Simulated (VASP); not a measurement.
## Geometry relaxation of HfIn2Se5 (part 3 of 4)

Continued. System: HfIn2Se5 (P1, 8 atoms in the cell). Method: Kohn-Sham DFT of a periodic cell, PBE, VASP PAW PBE potentials, recommended, no spin polarisation (VASP 6.6.1); cutoff 520 eV, 5×5×1 k-mesh, Gaussian smearing of 0.05 eV. The structure was built on a prototype by a generator; it need not be a known phase.

Geometry of the input (Å; fractional positions):
```
4.0230  -0.0465  -0.0535
-2.0518  3.4472  0.0297
-0.2379  0.0152  17.7209
Hf 0.0217  0.0307  0.0005
In 0.6650  0.3311  0.6217
In 0.3287  0.6702  0.3815
Se 0.9719  0.9783  0.6954
Se 0.6774  0.3514  0.4793
Se 0.9860  0.9902  0.3018
Se 0.3351  0.6547  0.0873
Se 0.6635  0.3162  0.9160
```

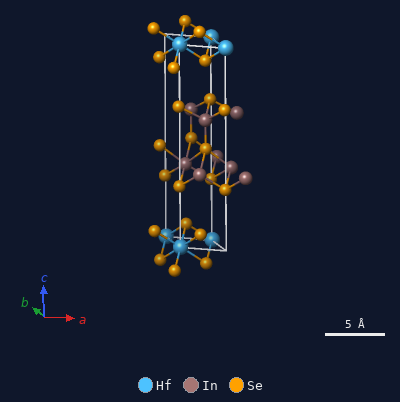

**Figure 1.** The input geometry (ball-and-stick view of the cell of the calculation, seen slightly off an axis; bonded neighbours outside the cell are drawn too). An atom can appear more than once, as a periodic image.

## Parts of OUTCAR, continued
```
  FORCE on cell =-STRESS in cart. coord.  units (eV):
  Direction    XX          YY          ZZ          XY          YZ          ZX
  --------------------------------------------------------------------------------------
  -------------------------------------------------------------------------------------
  Total        0.8808939      1.2047957      0.8648138      0.5431854     -0.2286022      0.2611183
  in kB        5.9222963      8.0999050      5.8141890      3.6518643     -1.5369045      1.7555122
  external PRESSURE =       6.6121301 kB  Pullay stress =       0.0000000 kB

 VOLUME and BASIS-vectors are now :
 -----------------------------------------------------------------------------
  energy-cutoff  :      520.00
  volume of cell :      238.31
      direct lattice vectors                 reciprocal lattice vectors
     3.963167257 -0.032685824 -0.025774116     0.253555418  0.148444935  0.001182756
    -2.009475665  3.432155816  0.023077743     0.002408997  0.292778350 -0.000870752
    -0.113327394  0.053294236 17.605923467     0.000368034 -0.000166457  0.056801938

 POSITION                                       TOTAL-FORCE (eV/Angst)
 -----------------------------------------------------------------------------------
      0.02601      0.09433      0.02176        -0.036819     -0.253039      0.121078
      1.88598      1.12657     10.94336        -0.145182     -0.104473     -0.082149
     -0.08382      2.30755      6.71677        -0.042122     -0.057109      0.039222
      1.82453      3.38496     12.24382         0.206296      0.113186      0.201736
      1.92040      1.20549      8.41317        -0.055122     -0.105064     -0.060266
      1.88133      3.38854      5.32424         0.050602      0.151066     -0.087057
      0.00880      2.24624      1.52158         0.015611      0.103171     -0.043411
      1.88106      1.11676     16.12627         0.006737      0.152261     -0.089154
 -----------------------------------------------------------------------------------
    total drift:                               -0.042192      0.002729      0.008919

  FREE ENERGIE OF THE ION-ELECTRON SYSTEM (eV)
  ---------------------------------------------------
  free  energy   TOTEN  =       -38.8261154950 eV

  energy  without entropy=      -38.8261154950  energy(sigma->0) =      -38.82611550

[... ionic steps 4 to 15 ...]

--------------------------------------- Ionic step       16  -------------------------------------------

 number of electron      65.9999991 magnetization

------------------------ aborting loop because EDIFF is reached ----------------------------------------

  FORCE on cell =-STRESS in cart. coord.  units (eV):
  Direction    XX          YY          ZZ          XY          YZ          ZX
  --------------------------------------------------------------------------------------
  -------------------------------------------------------------------------------------
  Total        0.0883275      0.1554276      0.0255095      0.0420411      0.0140861      0.0722317
  in kB        0.5870024      1.0329323      0.1695298      0.2793945      0.0936128      0.4800338
  external PRESSURE =       0.5964882 kB  Pullay stress =       0.0000000 kB

 VOLUME and BASIS-vectors are now :
 -----------------------------------------------------------------------------
  energy-cutoff  :      520.00
  volume of cell :      241.08
      direct lattice vectors                 reciprocal lattice vectors
     3.974111123 -0.001179187 -0.009799874     0.251674089  0.145564242  0.000933487
    -1.987423181  3.436187912 -0.003395551     0.000088038  0.291071762  0.000678063
    -0.041709763 -0.041121226 17.657507443     0.000139695  0.000136761  0.056633783

 POSITION                                       TOTAL-FORCE (eV/Angst)
 -----------------------------------------------------------------------------------
      0.03008      0.00432      0.03049        -0.003741     -0.012325     -0.029597
      1.93229      1.07553     10.97782         0.003375      0.009908     -0.022269
     -0.04486      2.29433      6.71990         0.008384     -0.017494     -0.000666
      1.93481      3.37554     12.28248         0.016141     -0.004223      0.018941
      1.94749      1.13304      8.43119        -0.011705      0.005282      0.012255
      3.92764     -0.00748      5.33215        -0.009570      0.011685     -0.007182
      0.03046      2.29339      1.49012        -0.005035      0.017196      0.017084
      1.96951      1.10061     16.18973         0.002150     -0.010029      0.011435
 -----------------------------------------------------------------------------------
    total drift:                               -0.037276      0.016579     -0.011394

  FREE ENERGIE OF THE ION-ELECTRON SYSTEM (eV)
  ---------------------------------------------------
  free  energy   TOTEN  =       -38.8684173634 eV

  energy  without entropy=      -38.8684173634  energy(sigma->0) =      -38.86841736

--------------------------------------- Ionic step       17  -------------------------------------------

 number of electron      65.9999991 magnetization

------------------------ aborting loop because EDIFF is reached ----------------------------------------

  FORCE on cell =-STRESS in cart. coord.  units (eV):
  Direction    XX          YY          ZZ          XY          YZ          ZX
  --------------------------------------------------------------------------------------
  -------------------------------------------------------------------------------------
  Total        0.0741595      0.1257920     -0.0356674      0.0301207      0.0304983      0.0754404
  in kB        0.4927660      0.8358479     -0.2369986      0.2001422      0.2026514      0.5012772
  external PRESSURE =       0.3638718 kB  Pullay stress =       0.0000000 kB

 VOLUME and BASIS-vectors are now :
 -----------------------------------------------------------------------------
  energy-cutoff  :      520.00
  volume of cell :      241.12
      direct lattice vectors                 reciprocal lattice vectors
     3.972737228 -0.000262200 -0.008564031     0.251727192  0.145465842  0.000915901
    -1.985949227  3.436699712 -0.005456350     0.000020930  0.290990198  0.000799919
    -0.036206233 -0.048547984 17.661472473     0.000122069  0.000160435  0.056621112

 POSITION                                       TOTAL-FORCE (eV/Angst)
 -----------------------------------------------------------------------------------
     -1.95438      3.43302      0.02411        -0.000728      0.014885     -0.012391
      1.93682      1.07164     10.98141        -0.014067      0.010033     -0.049416
     -0.04336      2.29366      6.72108         0.009539     -0.020806     -0.011173
      1.93860      3.37256     12.28510         0.021897     -0.008308      0.020151
      1.94768      1.12608      8.43202        -0.006656      0.007972      0.037265
      3.92788     -0.00631      5.33426        -0.011979      0.011477     -0.001873
      0.03140      2.29639      1.48988        -0.002682      0.011499      0.005054
      1.97451      1.09901     16.19328         0.004676     -0.026752      0.012384
 -----------------------------------------------------------------------------------
    total drift:                               -0.031043      0.018975     -0.014110

  FREE ENERGIE OF THE ION-ELECTRON SYSTEM (eV)
  ---------------------------------------------------
  free  energy   TOTEN  =       -38.8683596020 eV

  energy  without entropy=      -38.8683596020  energy(sigma->0) =      -38.86835960

--------------------------------------- Ionic step       18  -------------------------------------------

 number of electron      65.9999991 magnetization

 Free energy of the ion-electron system (eV)
  ---------------------------------------------------
  ext. energy  EPLUGINS =         0.00000000
  ---------------------------------------------------
  free energy    TOTEN  =       -38.86845837 eV

  energy without entropy =      -38.86845837  energy(sigma->0) =      -38.86845837

 E-fermi :   2.8084     XC(G=0):  -8.5689

 val. band max:        2.4802505342   @ k =  -0.2000   0.2000   0.0000
 cond. band min:       3.2950467840   @ k =  -0.0000   0.4000   0.0000
 fundamental gap:      0.8147962498
 Fermi energy:         2.8083909810

 k-point     1 :       0.0000    0.0000    0.0000
  band No.  band energies     occupation
      1     -29.2423      2.00000
      2     -29.1558      2.00000
      3     -29.1547      2.00000
      4     -12.3268      2.00000
      5     -12.2090      2.00000
      6     -12.2080      2.00000
      7     -12.0894      2.00000
      8     -12.0884      2.00000
      9     -11.4016      2.00000
     10     -11.3992      2.00000
     11     -11.3566      2.00000
     12     -11.2887      2.00000
     13     -11.2863      2.00000
     14     -11.0367      2.00000
     15     -10.5988      2.00000
     16     -10.2705      2.00000
     17      -9.5119      2.00000
     18      -9.4167      2.00000
     19      -3.2987      2.00000
     20      -1.6203      2.00000
     21      -1.1211      2.00000
     22      -0.3853      2.00000
     23      -0.3805      2.00000
     24       0.9583      2.00000
     25       1.2190      2.00000
     26       1.2406      2.00000
     27       1.7944      2.00000
     28       2.0762      2.00000
     29       2.0808      2.00000
     30       2.1484      2.00000
     31       2.1772      2.00000
     32       2.4500      2.00000
     33       2.4734      2.00000
     34       3.3894      0.00000
     35       3.6796      0.00000
     36       3.6852      0.00000
     37       4.2600      0.00000
     38       4.7065      0.00000
     39       6.1528      0.00000

 k-point     2 :       0.2000    0.0000   -0.0000
  band No.  band energies     occupation
      1     -29.2377      2.00000
      2     -29.1796      2.00000
      3     -29.1603      2.00000
      4     -12.3773      2.00000
      5     -12.2631      2.00000
      6     -12.1858      2.00000
      7     -12.1122      2.00000
      8     -12.0865      2.00000
      9     -11.5339      2.00000
     10     -11.3813      2.00000
     11     -11.3231      2.00000
     12     -11.3002      2.00000
     13     -11.2808      2.00000
     14     -10.6363      2.00000
     15     -10.3003      2.00000
     16     -10.0138      2.00000
     17      -9.5252      2.00000
     18      -9.1173      2.00000
     19      -3.1527      2.00000
     20      -1.5471      2.00000
     21      -1.2623      2.00000
     22      -0.8356      2.00000
     23      -0.2526      2.00000
     24      -0.2147      2.00000
     25       0.3161      2.00000
     26       0.4844      2.00000
     27       0.8124      2.00000
     28       1.1105      2.00000
     29       1.3785      2.00000
     30       1.5185      2.00000
     31       1.5397      2.00000
     32       1.9958      2.00000
     33       2.4786      2.00000
     34       3.5775      0.00000
     35       4.3053      0.00000
     36       4.4965      0.00000
     37       5.0663      0.00000
     38       5.3183      0.00000
     39       6.0803      0.00000

 k-point     3 :       0.4000    0.0000   -0.0000
  band No.  band energies     occupation
      1     -29.2305      2.00000
      2     -29.2178      2.00000
      3     -29.1691      2.00000
      4     -12.5075      2.00000
      5     -12.2551      2.00000
      6     -12.1598      2.00000
      7     -12.1299      2.00000
      8     -12.0714      2.00000
      9     -11.7000      2.00000
     10     -11.3668      2.00000
     11     -11.3318      2.00000
     12     -11.2693      2.00000
     13     -11.2530      2.00000
     14      -9.9313      2.00000
     15      -9.7743      2.00000
     16      -9.5255      2.00000
     17      -9.4971      2.00000
     18      -8.6626      2.00000
     19      -3.4431      2.00000
     20      -2.6334      2.00000
     21      -2.0422      2.00000
     22      -1.1055      2.00000
     23      -0.8442      2.00000
     24      -0.6828      2.00000
     25      -0.0698      2.00000
     26       0.0972      2.00000
     27       0.2561      2.00000
     28       0.5007      2.00000
     29       0.8815      2.00000
     30       0.9386      2.00000
     31       1.1758      2.00000
     32       1.5095      2.00000
     33       2.2973      2.00000
     34       3.2969      0.00000
     35       4.0410      0.00000
     36       4.4791      0.00000
     37       4.9847      0.00000
     38       5.0583      0.00000
     39       5.3646      0.00000

 k-point     4 :      -0.0000    0.2000    0.0000
  band No.  band energies     occupation
      1     -29.2377      2.00000
      2     -29.1788      2.00000
      3     -29.1612      2.00000
      4     -12.3756      2.00000
      5     -12.2662      2.00000
      6     -12.1855      2.00000
      7     -12.1106      2.00000
      8     -12.0870      2.00000
      9     -11.5320      2.00000
     10     -11.3830      2.00000
     11     -11.3244      2.00000
     12     -11.3008      2.00000
     13     -11.2791      2.00000
     14     -10.6353      2.00000
     15     -10.2990      2.00000
     16     -10.0157      2.00000
     17      -9.5255      2.00000
     18      -9.1136      2.00000
     19      -3.1521      2.00000
     20      -1.5425      2.00000
     21      -1.2587      2.00000
     22      -0.8337      2.00000
     23      -0.2499      2.00000
     24      -0.2163      2.00000
     25       0.3178      2.00000
     26       0.4924      2.00000
     27       0.7976      2.00000
     28       1.0923      2.00000
     29       1.3704      2.00000
     30       1.5271      2.00000
     31       1.5390      2.00000
     32       1.9986      2.00000
     33       2.4746      2.00000
     34       3.5772      0.00000
     35       4.2911      0.00000
     36       4.4982      0.00000
     37       5.0652      0.00000
     38       5.3180      0.00000
     39       6.1069      0.00000

 k-point     5 :       0.2000    0.2000   -0.0000
  band No.  band energies     occupation
      1     -29.2316      2.00000
      2     -29.2043      2.00000
      3     -29.1742      2.00000
      4     -12.4756      2.00000
      5     -12.2604      2.00000
      6     -12.1703      2.00000
      7     -12.1194      2.00000
      8     -12.0833      2.00000
      9     -11.6332      2.00000
     10     -11.4212      2.00000
     11     -11.3102      2.00000
     12     -11.2962      2.00000
     13     -11.2584      2.00000
     14     -10.0809      2.00000
     15      -9.8635      2.00000
     16      -9.5848      2.00000
     17      -9.5420      2.00000
     18      -8.7590      2.00000
     19      -3.2004      2.00000
     20      -2.2601      2.00000
     21      -1.4444      2.00000
     22      -1.0290      2.00000
     23      -0.8723      2.00000
     24      -0.3852      2.00000
     25      -0.2581      2.00000
     26      -0.1677      2.00000
     27      -0.0473      2.00000
     28       0.2120      2.00000
     29       0.4460      2.00000
     30       1.0880      2.00000
     31       1.4659      2.00000
     32       1.5165      2.00000
     33       1.8648      2.00000
     34       4.0731      0.00000
     35       4.5840      0.00000
     36       4.6513      0.00000
     37       5.1334      0.00000
     38       5.1742      0.00000
     39       6.3506      0.00000

 [... the levels of 7 k-points are left out ...]
```

(Continued in part 4 of 4.)

The PBE cell relaxation behind this (8 atoms in its input) took 6 min on one MPI rank of Intel Xeon 6975P-C (Granite Rapids). Command: `mpirun -np 1 vasp_std > vasp.out`. The host was shared, so the time is rough.

A second look at the settings:

The output of the VASP run above holds a warning:

```
You have a (more or less) 'small supercell' and for smaller cells
it is recommended to use the reciprocal-space projection scheme!
The real-space optimization is not efficient for small cells and it
is also less accurate ...
Therefore, set LREAL=.FALSE. in the INCAR file.
```

LREAL = Auto evaluates the projectors on a real-space grid. That approximation is meant to save time in large cells, and LREAL = .FALSE. avoids its error.

So the calculation was run again with this line in the INCAR, all else as before:

```
LREAL = .FALSE.
```

The warning no longer appears.

|  | first run | second run |
| --- | --- | --- |
| energy per atom, σ → 0 (eV) | -4.8586 | -4.8582 |

Here the values hardly move, which could only be known by checking.

Both runs used VASP 6.6.1, the later one in a build with local bug fixes. The second took 12 min on one core of an Intel Xeon 6975P-C, on a shared host.
